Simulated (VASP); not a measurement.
# A VASP study of Al2O3 (Corundum) (LDA): structure first, properties next, part 3 of 9

Aim: relax Al2O3 (Corundum) with LDA, compute its properties on that cell and hold them against experiment. The start is a cell from a database of measured crystal structures.

VASP 6.6.1, plane waves and PAW; the level of theory is named at each step.

So far. Step 3 (Second relaxation): It ends with a largest force of 0.006 eV/Å and a pressure of 0.05 GPa. The volume moved by under 0.01 %: the run met its threshold at the first step. Step 4 (Density, ELF and potential (LDA)): In this run the pressure is 0.05 GPa, small enough to go on. The relaxed cell has a = 4.734, c = 12.903 Å (conventional setting).

### Step 5. Bands along the symmetry lines (LDA)

Level of this step: LDA; plane waves and PAW (Al, O) (VASP).

Levels along the symmetry lines show where the bands peak and cross; KPOINTS_OPT computes them in the converged potential.

INCAR

```
SYSTEM = Al2O3
PREC = Accurate
ENCUT = 520
EDIFF = 1E-06
NELM = 100
ISMEAR = 0
SIGMA = 0.05
LREAL = .FALSE.
ALGO = Normal
GGA = CA
NBANDS = 48
LORBIT = 11
LWAVE = .FALSE.
LCHARG = .FALSE.
KPAR = 8
```

POSCAR

```
Al2O3
1.0
    2.3670620062      1.3666238864      4.3008486415
   -2.3670620062      1.3666238864      4.3008486415
    0.0000000000     -2.7332477729      4.3008486415
Al O
4 6
Direct
    0.3519681835      0.3519681835      0.3519681835
    0.1480318165      0.1480318165      0.1480318165
    0.6480318165      0.6480318165      0.6480318165
    0.8519681835      0.8519681835      0.8519681835
    0.5557658886      0.9442341114      0.2500000000
    0.2500000000      0.5557658886      0.9442341114
    0.9442341114      0.2500000000      0.5557658886
    0.4442341114      0.0557658886      0.7500000000
    0.7500000000      0.4442341114      0.0557658886
    0.0557658886      0.7500000000      0.4442341114
```

KPOINTS

```
Automatic mesh
0
Gamma
6 6 6
0 0 0
```

KPOINTS_OPT

```
Line mode
12
Line-mode
Reciprocal
  0.00000000   0.00000000   0.00000000 GAMMA
  0.50000000   0.00000000   0.00000000 L

  0.50000000   0.00000000   0.00000000 L
  0.50000000   0.23397959  -0.23397959 B1

  0.76602041   0.50000000   0.23397959 B
  0.50000000   0.50000000   0.50000000 Z

  0.50000000   0.50000000   0.50000000 Z
  0.00000000   0.00000000   0.00000000 GAMMA

  0.00000000   0.00000000   0.00000000 GAMMA
  0.36698979   0.00000000  -0.36698979 X

  0.63301021   0.36698979   0.00000000 Q
  0.50000000   0.50000000   0.00000000 F

  0.50000000   0.50000000   0.00000000 F
  0.63301021   0.63301021   0.23397959 P1

  0.63301021   0.63301021   0.23397959 P1
  0.50000000   0.50000000   0.50000000 Z

  0.50000000   0.00000000   0.00000000 L
  0.76602041   0.36698979   0.36698979 P
```

Potentials, in the order of the species: Al and O (LDA family, release 64).

Started as:

```bash
mpirun -np 8 vasp_std
```

What it wrote:

```text
[... set-up lines as in an earlier step ...]
 entering main loop
       N       E                     dE             d eps       ncg     rms          rms(c)
DAV:   1     0.175327091698E+03    0.17533E+03   -0.24155E+04  3072   0.958E+02
DAV:   2    -0.811891856790E+02   -0.25652E+03   -0.24773E+03  3688   0.236E+02
DAV:   3    -0.915131108723E+02   -0.10324E+02   -0.10269E+02  3792   0.431E+01
DAV:   4    -0.915739036175E+02   -0.60793E-01   -0.60784E-01  3472   0.377E+00
DAV:   5    -0.915744315757E+02   -0.52796E-03   -0.52796E-03  3624   0.340E-01    0.177E+01
DAV:   6    -0.833086999343E+02    0.82657E+01   -0.16617E+01  3312   0.207E+01    0.620E+00
DAV:   7    -0.831951917113E+02    0.11351E+00   -0.60592E-01  3512   0.345E+00    0.326E+00
DAV:   8    -0.831095883409E+02    0.85603E-01   -0.66050E-02  3472   0.152E+00    0.684E-01
DAV:   9    -0.831044944017E+02    0.50939E-02   -0.47480E-03  3912   0.359E-01    0.273E-01
DAV:  10    -0.831046033728E+02   -0.10897E-03   -0.38859E-04  3416   0.888E-02    0.619E-02
DAV:  11    -0.831045887113E+02    0.14662E-04   -0.68598E-05  3568   0.440E-02    0.224E-02
DAV:  12    -0.831045884325E+02    0.27888E-06   -0.27120E-06  3472   0.906E-03
   1 F= -.83104588E+02 E0= -.83104588E+02  d E =-.729929E-14
 Start KPOINTS_OPT (optional k-point list driver)
k-point batch [1-32\108]
       N       E                     dE             ncg
DAV:   1     0.759049821238E+04   -0.26666E+05     3072
DAV:   2    -0.164266473955E+03   -0.77548E+04     3688
DAV:   3    -0.492804078271E+03   -0.32854E+03     3816
DAV:   4    -0.494824027927E+03   -0.20199E+01     3528
DAV:   5    -0.494844756756E+03   -0.20729E-01     3664
DAV:   6    -0.494845118624E+03   -0.36187E-03     3584
DAV:   7    -0.494845125936E+03   -0.73115E-05     3264
DAV:   8    -0.494845126262E+03   -0.32583E-06     2696
[...]
k-point batch [97-108\108]
       N       E                     dE             ncg
DAV:   1     0.292719718475E+05   -0.12929E+05     1152
DAV:   2     0.263400026732E+05   -0.29320E+04     1400
DAV:   3     0.262163339875E+05   -0.12367E+03     1400
DAV:   4     0.262155771142E+05   -0.75687E+00     1320
DAV:   5     0.262155693509E+05   -0.77633E-02     1376
DAV:   6     0.262155692153E+05   -0.13562E-03     1344
DAV:   7     0.262155692126E+05   -0.27214E-05     1240
DAV:   8     0.262155692125E+05   -0.11948E-06      960
```

Wall time 27 s (8 MPI ranks of Intel Xeon 6975P-C (Granite Rapids), shared host); peak memory 2.6 GiB.

From OUTCAR (step 5):

```text
   k-points           NKPTS =     32   k-points in BZ     NKDIM =     32   number of bands    NBANDS=     48

   NELECT =      48.0000    total number of electrons

 E-fermi :   6.2752

 k-point     1 :       0.0000    0.0000    0.0000
  band No.  band energies     occupation
    ...
     20       5.5121      2.00000
     21       5.5121      2.00000
     22       5.9912      2.00000
     23       5.9912      2.00000
     24       6.0323      2.00000
     25      12.4363      0.00000
     26      15.0985      0.00000
     27      16.7909      0.00000
     28      17.5560      0.00000
     29      17.5560      0.00000
    ...

  Total        0.0444920      0.0444920      0.0243062      0.0000000     -0.0000000      0.0000000
  in kB        0.8539426      0.8539426      0.4665133      0.0000000     -0.0000000      0.0000000
  external PRESSURE =       0.7247995 kB  Pullay stress =       0.0000000 kB

 POSITION                                       TOTAL-FORCE (eV/Angst)
 -----------------------------------------------------------------------------------
      0.00000     -0.00000      4.54129        -0.000000     -0.000000      0.006476
      0.00000     -0.00000      1.90999        -0.000000      0.000000     -0.006476
      0.00000     -0.00000      8.36126        -0.000000      0.000000     -0.006476
      0.00000     -0.00000     10.99256        -0.000000     -0.000000      0.006476
     -0.91953      1.36662      7.52649         0.000394      0.000000      0.000000
     -0.72377     -1.47965      7.52649        -0.000197      0.000341     -0.000000
      1.64330      0.11302      7.52649        -0.000197     -0.000341     -0.000000
      0.91953     -1.36662      5.37606        -0.000394      0.000000      0.000000
      0.72377      1.47965      5.37606         0.000197     -0.000341     -0.000000
     -1.64330     -0.11302      5.37606         0.000197      0.000341     -0.000000
 -----------------------------------------------------------------------------------
    total drift:                                0.000000      0.000000     -0.000000

  FREE ENERGIE OF THE ION-ELECTRON SYSTEM (eV)
  ---------------------------------------------------
  free  energy   TOTEN  =       -83.1045884325 eV

  energy  without entropy=      -83.1045884325  energy(sigma->0) =      -83.10458843

[... 9 parts as in an earlier step ...]

[... 7 further parts left out ...]
```

Numbers from this step:

| Quantity | Value |
| --- | --- |
| bands | 48 |
| Fermi energy | 6.275 eV |
| pressure | 0.07248 GPa |
| least gap on mesh and path | 6.404 eV |
| least direct gap on mesh and path | 6.404 eV |

Electronic bands along the path, in eV, zero at the valence-band top; v1 is the highest filled band, c1 the lowest empty one:

```csv
point,v4,v3,v2,v1,c1,c2,c3,c4
Γ,-0.52,-0.04,-0.04,0.00,6.40,9.07,10.76,11.52
L,-0.94,-0.94,-0.28,-0.28,9.45,9.45,9.72,9.72
B1,-0.88,-0.88,-0.52,-0.52,9.70,9.70,10.12,10.12
jump to B,-0.88,-0.88,-0.52,-0.52,9.70,9.70,10.12,10.12
Z,-0.39,-0.39,-0.39,-0.39,8.73,8.73,10.99,10.99
Γ,-0.52,-0.04,-0.04,0.00,6.40,9.07,10.76,11.52
X,-0.92,-0.89,-0.59,-0.29,9.52,9.57,9.70,10.08
jump to Q,-0.92,-0.89,-0.59,-0.29,9.52,9.57,9.70,10.08
F,-1.05,-0.94,-0.77,-0.26,9.44,9.82,9.94,10.45
P1,-1.06,-0.89,-0.77,-0.48,9.71,9.78,10.21,10.45
Z,-0.39,-0.39,-0.39,-0.39,8.73,8.73,10.99,10.99
jump to L,-0.94,-0.94,-0.28,-0.28,9.45,9.45,9.72,9.72
P,-1.06,-0.89,-0.77,-0.48,9.71,9.78,10.21,10.45
```

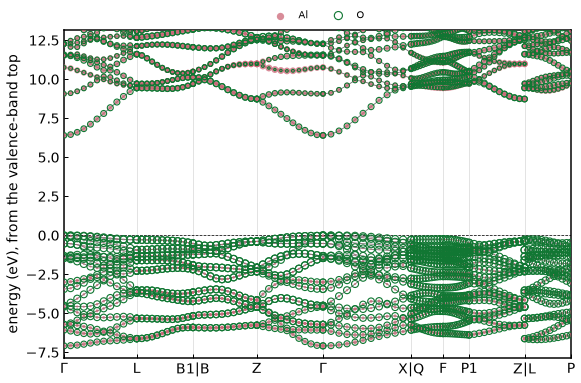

Electronic bands along the path; dots are coloured as in the legend, and their area grows with the weight.

The path finds the gap of the mesh within 0.02 eV, so the mesh comes close to both band edges.

### Step 6. Total and projected DOS (LDA)

A density of states needs more k-points than a total energy; ISMEAR = -5 takes tetrahedra, and LORBIT projects the states on the PAW spheres. The mesh is finer than in the run before.

INCAR: that of step 5 with these lines changed.

```diff
@@ -5,3 +5,3 @@
 NELM = 100
-ISMEAR = 0
+ISMEAR = -5
 SIGMA = 0.05
@@ -15 +15,2 @@
 KPAR = 8
+NEDOS = 2001
```

POSCAR is that of step 5.

KPOINTS

```
Automatic mesh
0
Gamma
9 9 9
0 0 0
```

Started as:

```bash
mpirun -np 8 vasp_std
```

What it wrote:

```text
[... set-up lines as in an earlier step ...]
 entering main loop
       N       E                     dE             d eps       ncg     rms          rms(c)
DAV:   1     0.175236125530E+03    0.17524E+03   -0.24147E+04  8176   0.956E+02
DAV:   2    -0.810794343142E+02   -0.25632E+03   -0.24740E+03  9824   0.235E+02
DAV:   3    -0.915135385913E+02   -0.10434E+02   -0.10375E+02  9984   0.433E+01
DAV:   4    -0.915739278299E+02   -0.60389E-01   -0.60382E-01  9208   0.377E+00
DAV:   5    -0.915744576413E+02   -0.52981E-03   -0.52981E-03  9720   0.340E-01    0.177E+01
DAV:   6    -0.833090407385E+02    0.82654E+01   -0.16630E+01  8880   0.207E+01    0.620E+00
DAV:   7    -0.831952221823E+02    0.11382E+00   -0.60264E-01  9384   0.345E+00    0.325E+00
DAV:   8    -0.831096079003E+02    0.85614E-01   -0.65971E-02  9248   0.152E+00    0.684E-01
DAV:   9    -0.831045239822E+02    0.50839E-02   -0.47389E-03 10408   0.359E-01    0.273E-01
DAV:  10    -0.831046330379E+02   -0.10906E-03   -0.38779E-04  8992   0.888E-02    0.619E-02
DAV:  11    -0.831046183332E+02    0.14705E-04   -0.68681E-05  9456   0.440E-02    0.224E-02
DAV:  12    -0.831046180554E+02    0.27786E-06   -0.27151E-06  9168   0.907E-03
   1 F= -.83104618E+02 E0= -.83104618E+02  d E =0.000000E+00
```

Wall time 23 s (8 MPI ranks); peak memory 2.9 GiB.

From OUTCAR (step 6):

```text
   k-points           NKPTS =     85   k-points in BZ     NKDIM =     85   number of bands    NBANDS=     48

   NELECT =      48.0000    total number of electrons

 E-fermi :   6.0382

 k-point     2 :       0.1111    0.0000    0.0000
  band No.  band energies     occupation
    ...
     20       5.3840      2.00000
     21       5.3970      2.00000
     22       5.7966      2.00000
     23       5.9779      2.00000
     24       6.0079      2.00000
     25      12.7283      0.00000
     26      15.3382      0.00000
     27      16.5387      0.00000
     28      17.3511      0.00000
     29      17.4362      0.00000
    ...

  Total        0.0445185      0.0445185      0.0241347      0.0000000     -0.0000000      0.0000000
  in kB        0.8544516      0.8544516      0.4632216      0.0000000     -0.0000000      0.0000000
  external PRESSURE =       0.7240416 kB  Pullay stress =       0.0000000 kB

 POSITION                                       TOTAL-FORCE (eV/Angst)
 -----------------------------------------------------------------------------------
      0.00000     -0.00000      4.54129        -0.000000     -0.000000      0.006481
      0.00000     -0.00000      1.90999        -0.000000      0.000000     -0.006481
      0.00000     -0.00000      8.36126        -0.000000      0.000000     -0.006481
      0.00000     -0.00000     10.99256        -0.000000     -0.000000      0.006481
     -0.91953      1.36662      7.52649         0.000411     -0.000000     -0.000000
     -0.72377     -1.47965      7.52649        -0.000206      0.000356      0.000000
      1.64330      0.11302      7.52649        -0.000206     -0.000356      0.000000
      0.91953     -1.36662      5.37606        -0.000411     -0.000000     -0.000000
      0.72377      1.47965      5.37606         0.000206     -0.000356      0.000000
     -1.64330     -0.11302      5.37606         0.000206      0.000356      0.000000
 -----------------------------------------------------------------------------------
    total drift:                                0.000000      0.000000     -0.000000

  FREE ENERGIE OF THE ION-ELECTRON SYSTEM (eV)
  ---------------------------------------------------
  free  energy   TOTEN  =       -83.1046180554 eV

  energy  without entropy=      -83.1046180554  energy(sigma->0) =      -83.10461806

[... 10 parts as in an earlier step ...]

[... 6 further parts left out ...]
```

Numbers from this step:

```
irreducible k-points : 85
Fermi energy         : 6.038 eV
pressure             : 0.07240 GPa
```

The density of states has structure finer than the step of the table below, so its rows give means over 2 eV, whole bins alone (the curve runs from -12.0 to 12.0 eV). Peaks (eV: height): total -2.4: 9.09, -1.3: 13.1, -0.8: 10.3, -0.3: 11.4; O p -1.3: 9.12, -1.0: 5.88, -0.8: 7.34, -0.3: 8.43; Al p -2.4: 0.495, 9.9: 0.491, 10.2: 0.477, 11.5: 0.497; Al s -6.2: 0.750, 9.8: 0.847, 10.6: 1.02, 11.5: 0.607; O s -5.3: 0.142, -4.0: 0.145, 9.8: 0.549, 10.2: 0.450.

States under -12.0 eV and over 12.0 eV are left out. Density of states against energy, zero at the valence-band top; means over each step; values in states/eV/cell:

| energy (eV) | total | O p | Al p | Al s | O s |
| --- | --- | --- | --- | --- | --- |
| -10 | 0 | 0 | 0 | 0 | 0 |
| -8 | 0.00549 | 0.00237 | 2.2e-5 | 0.00101 | 1.4e-5 |
| -6 | 3.57 | 1.66 | 0.159 | 0.344 | 0.0758 |
| -4 | 3.94 | 2.10 | 0.238 | 0.0912 | 0.0811 |
| -2 | 6.80 | 4.47 | 0.257 | 0.0729 | 0.0395 |
| 0 | 3.66 | 2.66 | 0.0652 | 0.0123 | 0.00686 |
| 2 | 0 | 0 | 0 | 0 | 0 |
| 4 | 0 | 0 | 0 | 0 | 0 |
| 6 | 0.0217 | 0.00126 | 1.8e-4 | 0.00462 | 0.00651 |
| 8 | 0.461 | 0.0725 | 0.0170 | 0.0744 | 0.102 |
| 10 | 4.22 | 0.554 | 0.353 | 0.672 | 0.380 |

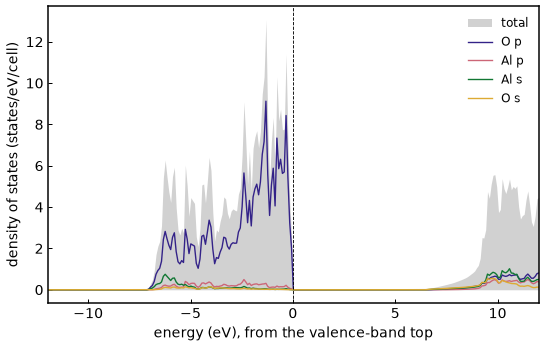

Density of states against energy.

The gap on this mesh is 6.40 eV. In the top eV of the valence band the largest shares in the PAW spheres are O p 73 %; in the lowest eV of the conduction band, O s 29 %, Al s 20 % and O p 8 %. The rest lies in smaller channels or between the spheres.

(Continued in part 4 of 9.)

[Lines on the potential files, build, host, timing and source positions are cut from VASP's logs without a mark.]

[Logs are printed without paths, hosts, clocks, repeated set-up lines and the standing remarks that a program may print on its own settings, such as how far it seeks lower states.]

[Hosts, paths, dates, database ids (printed as entryN), source tags and the programs' standing remarks are cut or masked in the printed files.]
